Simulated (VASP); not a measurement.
# Geometry relaxation of AlC₆ (part 4 of 5)

AlC₆ (Pm-3m, 7 atoms in the cell); Kohn-Sham DFT of a periodic cell, PBE, VASP PAW PBE potentials, recommended, no spin polarisation (VASP 6.6.1); cutoff 600 eV, 4×4×4 k-mesh, Gaussian smearing of 0.1 eV. The structure was made by swapping elements on the sites of another compound; it need not be a known phase. It belongs to a series of runs on one base structure; here: species swapped into the CaB6 type (Pm-3m, No. 221).

Geometry of the input (Å; fractional positions):
```
4.5329  0.0000  0.0000
0.0000  4.5329  0.0000
0.0000  0.0000  4.5329
Al 0.0000  0.0000  0.0000
C  0.2017  0.5000  0.5000
C  0.5000  0.5000  0.7983
C  0.5000  0.5000  0.2017
C  0.5000  0.2017  0.5000
C  0.5000  0.7983  0.5000
C  0.7983  0.5000  0.5000
```

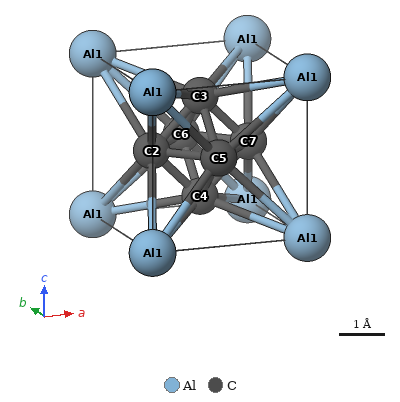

*The geometry at step 9, counting from 0 (ball-and-stick view of the cell of the calculation, seen slightly off an axis; atoms are numbered from 1 in the order of the input).*

Parts of OUTCAR, continued
```
  FORCE on cell =-STRESS in cart. coord.  units (eV):
  Direction    XX          YY          ZZ          XY          YZ          ZX
  --------------------------------------------------------------------------------------
  -------------------------------------------------------------------------------------
  Total        0.2192891      0.2192891      0.2192891     -0.0000000      0.0000000     -0.0000000
  in kB        5.9733750      5.9733750      5.9733750     -0.0000000      0.0000000     -0.0000000
  external PRESSURE =       5.9733750 kB  Pullay stress =       0.0000000 kB

 VOLUME and BASIS-vectors are now :
 -----------------------------------------------------------------------------
  energy-cutoff  :      600.00
  volume of cell :       58.82
      direct lattice vectors                 reciprocal lattice vectors
     3.888982207  0.000000000  0.000000000     0.257136687 -0.000000000 -0.000000000
     0.000000000  3.888982207 -0.000000000    -0.000000000  0.257136687 -0.000000000
     0.000000000  0.000000000  3.888982207    -0.000000000  0.000000000  0.257136687

 POSITION                                       TOTAL-FORCE (eV/Angst)
 -----------------------------------------------------------------------------------
      0.00000      0.00000      0.00000        -0.000000     -0.000000     -0.000000
      0.67565      1.94449      1.94449        -0.139880     -0.000000     -0.000000
      1.94449      1.94449      3.21333        -0.000000     -0.000000      0.139880
      1.94449      1.94449      0.67565        -0.000000     -0.000000     -0.139880
      1.94449      0.67565      1.94449        -0.000000     -0.139880      0.000000
      1.94449      3.21333      1.94449        -0.000000      0.139880     -0.000000
      3.21333      1.94449      1.94449         0.139880     -0.000000      0.000000
 -----------------------------------------------------------------------------------
    total drift:                                0.000000      0.000000     -0.000000

  FREE ENERGIE OF THE ION-ELECTRON SYSTEM (eV)
  ---------------------------------------------------
  free  energy   TOTEN  =       -42.1068059130 eV

  energy  without entropy=      -42.1025046877  energy(sigma->0) =      -42.10465530

--------------------------------------- Ionic step       18  -------------------------------------------

 number of electron      26.9999999 magnetization

------------------------ aborting loop because EDIFF is reached ----------------------------------------

  FORCE on cell =-STRESS in cart. coord.  units (eV):
  Direction    XX          YY          ZZ          XY          YZ          ZX
  --------------------------------------------------------------------------------------
  -------------------------------------------------------------------------------------
  Total        0.1465193      0.1465193      0.1465193     -0.0000000     -0.0000000      0.0000000
  in kB        3.9837989      3.9837989      3.9837989     -0.0000000     -0.0000000      0.0000000
  external PRESSURE =       3.9837989 kB  Pullay stress =       0.0000000 kB

 VOLUME and BASIS-vectors are now :
 -----------------------------------------------------------------------------
  energy-cutoff  :      600.00
  volume of cell :       58.93
      direct lattice vectors                 reciprocal lattice vectors
     3.891371686  0.000000000  0.000000000     0.256978793 -0.000000000 -0.000000000
     0.000000000  3.891371686 -0.000000000    -0.000000000  0.256978793 -0.000000000
     0.000000000  0.000000000  3.891371686    -0.000000000  0.000000000  0.256978793

 POSITION                                       TOTAL-FORCE (eV/Angst)
 -----------------------------------------------------------------------------------
      0.00000      0.00000      0.00000        -0.000000     -0.000000     -0.000000
      0.67521      1.94569      1.94569        -0.087532     -0.000000     -0.000000
      1.94569      1.94569      3.21616         0.000000     -0.000000      0.087532
      1.94569      1.94569      0.67521        -0.000000     -0.000000     -0.087532
      1.94569      0.67521      1.94569        -0.000000     -0.087532      0.000000
      1.94569      3.21616      1.94569         0.000000      0.087532     -0.000000
      3.21616      1.94569      1.94569         0.087532     -0.000000      0.000000
 -----------------------------------------------------------------------------------
    total drift:                                0.000000      0.000000      0.000000

  FREE ENERGIE OF THE ION-ELECTRON SYSTEM (eV)
  ---------------------------------------------------
  free  energy   TOTEN  =       -42.1077282419 eV

  energy  without entropy=      -42.1034193397  energy(sigma->0) =      -42.10557379

--------------------------------------- Ionic step       19  -------------------------------------------

 number of electron      26.9999999 magnetization

 Free energy of the ion-electron system (eV)
  ---------------------------------------------------
  ext. energy  EPLUGINS =         0.00000000
  ---------------------------------------------------
  free energy    TOTEN  =       -42.10835935 eV

  energy without entropy =      -42.10403542  energy(sigma->0) =      -42.10619739

 E-fermi :   9.0059     XC(G=0): -11.5689

 val. band max:        8.4563396297   @ k =   0.0000   0.0000   0.0000
 cond. band min:       9.1082578350   @ k =   0.5000   0.2500   0.2500
 fundamental gap:      0.6519182053
 Fermi energy:         9.0058801306

 k-point     1 :       0.0000    0.0000    0.0000
  band No.  band energies     occupation
      1     -12.8891      2.00000
      2      -5.9915      2.00000
      3      -5.9915      2.00000
      4      -4.3783      2.00000
      5      -3.8592      2.00000
      6      -3.8592      2.00000
      7      -3.8592      2.00000
      8       5.0223      2.00000
      9       5.0223      2.00000
     10       5.0223      2.00000
     11       5.2728      2.00000
     12       5.5053      2.00000
     13       5.5053      2.00000
     14       5.5053      2.00000
     15       8.4563      2.00000
     16       8.4563      2.00000
     17       8.4563      2.00000

 k-point     2 :       0.2500    0.0000    0.0000
  band No.  band energies     occupation
      1     -12.6146      2.00000
      2      -7.5096      2.00000
      3      -5.9436      2.00000
      4      -4.7785      2.00000
      5      -3.5763      2.00000
      6      -3.5763      2.00000
      7      -1.6306      2.00000
      8       2.5951      2.00000
      9       2.5951      2.00000
     10       4.9499      2.00000
     11       4.9511      2.00000
     12       5.0912      2.00000
     13       6.7942      2.00000
     14       6.7942      2.00000
     15       9.1526      0.03798
     16      10.6484      0.00000
     17      10.6484      0.00000

 k-point     3 :       0.5000    0.0000    0.0000
  band No.  band energies     occupation
      1     -12.2538      2.00000
      2      -8.6124      2.00000
      3      -5.8945      2.00000
      4      -4.7311      2.00000
      5      -3.2161      2.00000
      6      -3.2161      2.00000
      7      -0.3762      2.00000
      8       1.3309      2.00000
      9       1.3309      2.00000
     10       4.4879      2.00000
     11       5.1387      2.00000
     12       5.1624      2.00000
     13       7.1122      2.00000
     14       7.1122      2.00000
     15       9.8414      0.00000
     16      10.1908      0.00000
     17      12.0927      0.00000

 k-point     4 :       0.2500    0.2500    0.0000
  band No.  band energies     occupation
      1     -12.3377      2.00000
      2      -7.4954      2.00000
      3      -7.1907      2.00000
      4      -5.2168      2.00000
      5      -3.2816      2.00000
      6      -1.4841      2.00000
      7      -1.4834      2.00000
      8       0.9420      2.00000
      9       2.5020      2.00000
     10       3.0072      2.00000
     11       5.1809      2.00000
     12       5.7309      2.00000
     13       7.6852      2.00000
     14       8.3525      2.00000
     15       9.3378      0.00000
     16      11.3072      0.00000
     17      11.6473      0.00000

 k-point     5 :       0.5000    0.2500    0.0000
  band No.  band energies     occupation
      1     -11.9705      2.00000
      2      -8.4516      2.00000
      3      -7.1793      2.00000
      4      -5.1848      2.00000
      5      -2.9002      2.00000
      6      -1.1246      2.00000
      7      -0.8762      2.00000
      8       0.4607      2.00000
      9       1.4331      2.00000
     10       2.8845      2.00000
     11       5.2907      2.00000
     12       6.3866      2.00000
     13       6.8065      2.00000
     14      10.0123      0.00000
     15      10.0474      0.00000
     16      10.1750      0.00000
     17      11.2271      0.00000

 [... the levels of 4 k-points are left out ...]

 k-point    10 :       0.5000    0.5000    0.5000
  band No.  band energies     occupation
      1     -10.8401      2.00000
      2      -7.9830      2.00000
      3      -7.9830      2.00000
      4      -7.9830      2.00000
      5      -1.0925      2.00000
      6      -1.0925      2.00000
      7      -1.0925      2.00000
      8       1.1930      2.00000
      9       1.1930      2.00000
     10       1.1930      2.00000
     11       4.9818      2.00000
     12       9.3973      0.00000
     13       9.3973      0.00000
     14       9.3973      0.00000
     15       9.7525      0.00000
     16       9.7525      0.00000
     17      14.1863      0.00000

------------------------ aborting loop because EDIFF is reached ----------------------------------------

  FORCE on cell =-STRESS in cart. coord.  units (eV):
  Direction    XX          YY          ZZ          XY          YZ          ZX
  --------------------------------------------------------------------------------------
  -------------------------------------------------------------------------------------
  Total        0.0081780      0.0081780      0.0081780     -0.0000000      0.0000000     -0.0000000
  in kB        0.2216272      0.2216272      0.2216272     -0.0000000      0.0000000     -0.0000000
  external PRESSURE =       0.2216272 kB  Pullay stress =       0.0000000 kB

 VOLUME and BASIS-vectors are now :
 -----------------------------------------------------------------------------
  energy-cutoff  :      600.00
  volume of cell :       59.12
      direct lattice vectors                 reciprocal lattice vectors
     3.895638912  0.000000000 -0.000000000     0.256697302 -0.000000000 -0.000000000
     0.000000000  3.895638912 -0.000000000    -0.000000000  0.256697302 -0.000000000
     0.000000000  0.000000000  3.895638912     0.000000000  0.000000000  0.256697302

 POSITION                                       TOTAL-FORCE (eV/Angst)
 -----------------------------------------------------------------------------------
      3.89564      3.89564     -0.00000        -0.000000      0.000000     -0.000000
      0.67443      1.94782      1.94782         0.006079      0.000000     -0.000000
      1.94782      1.94782      3.22121        -0.000000     -0.000000     -0.006079
      1.94782      1.94782      0.67443         0.000000      0.000000      0.006079
      1.94782      0.67443      1.94782         0.000000      0.006079     -0.000000
      1.94782      3.22121      1.94782        -0.000000     -0.006079      0.000000
      3.22121      1.94782      1.94782        -0.006079     -0.000000      0.000000
 -----------------------------------------------------------------------------------
    total drift:                                0.000000      0.000000     -0.000000

  FREE ENERGIE OF THE ION-ELECTRON SYSTEM (eV)
  ---------------------------------------------------
  free  energy   TOTEN  =       -42.1083593516 eV

  energy  without entropy=      -42.1040354233  energy(sigma->0) =      -42.10619739

 reached required accuracy - stopping structural energy minimisation
```

CONTCAR
```
AlC6
   1.00000000000000
     3.8956389117677936    0.0000000000000000   -0.0000000000000000
     0.0000000000000000    3.8956389117677936   -0.0000000000000000
     0.0000000000000000    0.0000000000000000    3.8956389117677936
  Al              C
     1     6
Direct
     1.0000000000000000    1.0000000000000000    0.0000000000000000
     0.1731233567031173    0.5000000000000000    0.5000000000000000
     0.5000000000000000    0.5000000000000000    0.8268766432968827
     0.5000000000000000    0.5000000000000000    0.1731233567031173
     0.5000000000000000    0.1731233567031173    0.5000000000000000
     0.5000000000000000    0.8268766432968827    0.5000000000000000
     0.8268766432968827    0.5000000000000000    0.5000000000000000

  0.00000000E+00  0.00000000E+00  0.00000000E+00
  0.00000000E+00  0.00000000E+00  0.00000000E+00
  0.00000000E+00  0.00000000E+00  0.00000000E+00
  0.00000000E+00  0.00000000E+00  0.00000000E+00
  0.00000000E+00  0.00000000E+00  0.00000000E+00
  0.00000000E+00  0.00000000E+00  0.00000000E+00
  0.00000000E+00  0.00000000E+00  0.00000000E+00
```

Trajectory as extended XYZ (Å, eV, eV/Å), 13 of the 19 frames kept, from step=0 to step=18
```
7
Lattice="4.5329 0.0000 0.0000 0.0000 4.5329 0.0000 0.0000 0.0000 4.5329" Properties=species:S:1:pos:R:3:forces:R:3 step=0 energy=-36.59587
Al    0.0000    0.0000    0.0000    0.0000   0.0000   0.0000
C     0.9142    2.2664    2.2664   -0.4727   0.0000   0.0000
C     2.2664    2.2664    3.6187    0.0000   0.0000   0.4727
C     2.2664    2.2664    0.9142    0.0000   0.0000  -0.4727
C     2.2664    0.9142    2.2664    0.0000  -0.4727   0.0000
C     2.2664    3.6187    2.2664    0.0000   0.4727   0.0000
C     3.6187    2.2664    2.2664    0.4727   0.0000   0.0000
7
Lattice="3.1595 0.0000 -0.0000 -0.0000 3.1595 -0.0000 0.0000 0.0000 3.1595" Properties=species:S:1:pos:R:3:forces:R:3 step=2 energy=-19.84523
Al    0.0000    0.0000    0.0000    0.0000   0.0000   0.0000
C     0.5697    1.5797    1.5797    6.0659   0.0000   0.0000
C     1.5797    1.5797    2.5898    0.0000   0.0000  -6.0659
C     1.5797    1.5797    0.5697    0.0000   0.0000   6.0659
C     1.5797    0.5697    1.5797    0.0000   6.0659   0.0000
C     1.5797    2.5898    1.5797    0.0000  -6.0659   0.0000
C     2.5898    1.5797    1.5797   -6.0659   0.0000   0.0000
7
Lattice="4.0965 0.0000 -0.0000 -0.0000 4.0965 -0.0000 0.0000 0.0000 4.0965" Properties=species:S:1:pos:R:3:forces:R:3 step=3 energy=-39.06685
Al    0.0000    0.0000    0.0000    0.0000   0.0000   0.0000
C     0.8194    2.0483    2.0483   -3.0641   0.0000   0.0000
C     2.0483    2.0483    3.2771    0.0000   0.0000   3.0641
C     2.0483    2.0483    0.8194    0.0000   0.0000  -3.0641
C     2.0483    0.8194    2.0483    0.0000  -3.0641   0.0000
C     2.0483    3.2771    2.0483    0.0000   3.0641   0.0000
C     3.2771    2.0483    2.0483    3.0641   0.0000   0.0000
7
Lattice="3.6280 0.0000 -0.0000 -0.0000 3.6280 -0.0000 0.0000 0.0000 3.6280" Properties=species:S:1:pos:R:3:forces:R:3 step=4 energy=-39.42450
Al    0.0000    0.0000    0.0000    0.0000   0.0000   0.0000
C     0.6981    1.8140    1.8140   -5.4517   0.0000   0.0000
C     1.8140    1.8140    2.9299    0.0000   0.0000   5.4517
C     1.8140    1.8140    0.6981    0.0000   0.0000  -5.4517
C     1.8140    0.6981    1.8140    0.0000  -5.4517   0.0000
C     1.8140    2.9299    1.8140    0.0000   5.4517   0.0000
C     2.9299    1.8140    1.8140    5.4517   0.0000   0.0000
7
Lattice="3.7649 0.0000 -0.0000 -0.0000 3.7649 -0.0000 0.0000 0.0000 3.7649" Properties=species:S:1:pos:R:3:forces:R:3 step=6 energy=-40.40874
Al    0.0000    0.0000    0.0000    0.0000   0.0000   0.0000
C     0.7346    1.8825    1.8825   -5.6964   0.0000   0.0000
C     1.8825    1.8825    3.0304    0.0000   0.0000   5.6964
C     1.8825    1.8825    0.7346    0.0000   0.0000  -5.6964
C     1.8825    0.7346    1.8825    0.0000  -5.6964   0.0000
C     1.8825    3.0304    1.8825    0.0000   5.6964   0.0000
C     3.0304    1.8825    1.8825    5.6964   0.0000   0.0000
7
Lattice="3.7373 -0.0000 -0.0000 -0.0000 3.7373 -0.0000 0.0000 0.0000 3.7373" Properties=species:S:1:pos:R:3:forces:R:3 step=8 energy=-40.91561
Al    0.0000    0.0000    0.0000    0.0000   0.0000   0.0000
C     0.7073    1.8686    1.8686   -4.2785   0.0000   0.0000
C     1.8686    1.8686    3.0300    0.0000   0.0000   4.2785
C     1.8686    1.8686    0.7073    0.0000   0.0000  -4.2785
C     1.8686    0.7073    1.8686    0.0000  -4.2785   0.0000
C     1.8686    3.0300    1.8686    0.0000   4.2785   0.0000
C     3.0300    1.8686    1.8686    4.2785   0.0000   0.0000
7
Lattice="3.7134 -0.0000 -0.0000 -0.0000 3.7134 -0.0000 0.0000 0.0000 3.7134" Properties=species:S:1:pos:R:3:forces:R:3 step=9 energy=-40.94089
Al    0.0000    0.0000    0.0000    0.0000   0.0000   0.0000
C     0.6941    1.8567    1.8567   -3.5146   0.0000   0.0000
C     1.8567    1.8567    3.0193    0.0000   0.0000   3.5146
C     1.8567    1.8567    0.6941    0.0000   0.0000  -3.5146
C     1.8567    0.6941    1.8567    0.0000  -3.5146   0.0000
C     1.8567    3.0193    1.8567    0.0000   3.5146   0.0000
C     3.0193    1.8567    1.8567    3.5146   0.0000   0.0000
7
Lattice="3.7382 0.0000 -0.0000 -0.0000 3.7382 -0.0000 0.0000 0.0000 3.7382" Properties=species:S:1:pos:R:3:forces:R:3 step=10 energy=-41.32940
Al    0.0000    0.0000    0.0000    0.0000   0.0000   0.0000
C     0.6878    1.8691    1.8691   -2.5898   0.0000   0.0000
C     1.8691    1.8691    3.0503    0.0000   0.0000   2.5898
C     1.8691    1.8691    0.6878    0.0000   0.0000  -2.5898
C     1.8691    0.6878    1.8691    0.0000  -2.5898   0.0000
C     1.8691    3.0503    1.8691    0.0000   2.5898   0.0000
C     3.0503    1.8691    1.8691    2.5898   0.0000   0.0000
7
Lattice="3.8390 0.0000 0.0000 0.0000 3.8390 -0.0000 0.0000 0.0000 3.8390" Properties=species:S:1:pos:R:3:forces:R:3 step=12 energy=-42.00750
Al    0.0000    0.0000    0.0000    0.0000   0.0000   0.0000
C     0.6611    1.9195    1.9195    1.0789   0.0000   0.0000
C     1.9195    1.9195    3.1779    0.0000   0.0000  -1.0789
C     1.9195    1.9195    0.6611    0.0000   0.0000   1.0789
C     1.9195    0.6611    1.9195    0.0000   1.0789   0.0000
C     1.9195    3.1779    1.9195    0.0000  -1.0789   0.0000
C     3.1779    1.9195    1.9195   -1.0789   0.0000   0.0000
7
Lattice="3.8678 0.0000 0.0000 0.0000 3.8678 -0.0000 0.0000 0.0000 3.8678" Properties=species:S:1:pos:R:3:forces:R:3 step=14 energy=-42.08578
Al    0.0000    0.0000    0.0000    0.0000   0.0000   0.0000
C     0.6683    1.9339    1.9339    0.4641   0.0000   0.0000
C     1.9339    1.9339    3.1995    0.0000   0.0000  -0.4641
C     1.9339    1.9339    0.6683    0.0000   0.0000   0.4641
C     1.9339    0.6683    1.9339    0.0000   0.4641   0.0000
C     1.9339    3.1995    1.9339    0.0000  -0.4641   0.0000
C     3.1995    1.9339    1.9339   -0.4641   0.0000   0.0000
7
Lattice="3.8899 0.0000 0.0000 0.0000 3.8899 -0.0000 0.0000 0.0000 3.8899" Properties=species:S:1:pos:R:3:forces:R:3 step=15 energy=-42.10679
Al    0.0000    0.0000    0.0000    0.0000   0.0000   0.0000
C     0.6760    1.9450    1.9450   -0.1667   0.0000   0.0000
C     1.9450    1.9450    3.2139    0.0000   0.0000   0.1667
C     1.9450    1.9450    0.6760    0.0000   0.0000  -0.1667
C     1.9450    0.6760    1.9450    0.0000  -0.1667   0.0000
C     1.9450    3.2139    1.9450    0.0000   0.1667   0.0000
C     3.2139    1.9450    1.9450    0.1667   0.0000   0.0000
7
Lattice="3.8890 0.0000 0.0000 0.0000 3.8890 -0.0000 0.0000 0.0000 3.8890" Properties=species:S:1:pos:R:3:forces:R:3 step=16 energy=-42.10681
Al    0.0000    0.0000    0.0000    0.0000   0.0000   0.0000
C     0.6757    1.9445    1.9445   -0.1399   0.0000   0.0000
C     1.9445    1.9445    3.2133    0.0000   0.0000   0.1399
C     1.9445    1.9445    0.6757    0.0000   0.0000  -0.1399
C     1.9445    0.6757    1.9445    0.0000  -0.1399   0.0000
C     1.9445    3.2133    1.9445    0.0000   0.1399   0.0000
C     3.2133    1.9445    1.9445    0.1399   0.0000   0.0000
7
Lattice="3.8956 0.0000 -0.0000 0.0000 3.8956 -0.0000 0.0000 0.0000 3.8956" Properties=species:S:1:pos:R:3:forces:R:3 step=18 energy=-42.10836
Al    3.8956    3.8956    0.0000    0.0000   0.0000   0.0000
C     0.6744    1.9478    1.9478    0.0061   0.0000   0.0000
C     1.9478    1.9478    3.2212    0.0000   0.0000  -0.0061
C     1.9478    1.9478    0.6744    0.0000   0.0000   0.0061
C     1.9478    0.6744    1.9478    0.0000   0.0061   0.0000
C     1.9478    3.2212    1.9478    0.0000  -0.0061   0.0000
C     3.2212    1.9478    1.9478   -0.0061   0.0000   0.0000
```

(Continued in part 5 of 5.)

The PBE cell relaxation behind this (7 atoms in its input) took 3.1 min (wall time) on one MPI rank of Intel Xeon Platinum 8559C (Emerald Rapids). Command: `mpirun -np 1 vasp_std > vasp.out`. The host was shared with other jobs, which can slow a run.

Checking the settings:

The output of the VASP run above holds a warning:

```
Your highest band is occupied at some k-points! Unless you are
performing a calculation for an insulator or semiconductor, without
unoccupied bands, you have included TOO FEW BANDS!! Please increase
the parameter NBANDS in file INCAR to ensure that the highest band
is unoccupied at all k-points. It is always recommended to include
a few unoccupied bands to accelerate the convergence of
molecular-dynamics runs (even for insulators or semiconductors),
since the presence of unoccupied bands improves wavefunction
prediction and helps to suppress 'band-crossings'.
```

With 17 bands the highest one wasn't always empty. A run without an empty band can't tell whether further states should be occupied, and if they should, its results are off.

So the calculation was run again with this line in the INCAR, and nothing else changed:

```
NBANDS = 24
```

The warning no longer appears.

|  | first run | second run |
| --- | --- | --- |
| energy per atom, σ → 0 (eV) | -6.0152 | -6.0152 |
| relaxed volume per atom (Å³) | 8.45 | 8.45 |
| relaxed length of the first cell vector (Å) | 3.896 | 3.896 |

Here the values hardly move, which could only be known by checking.

Both runs used VASP 6.6.1, the later one in a build with local bug fixes. The second took 142 s on one core of an Intel Xeon 6975P-C, on a shared host.
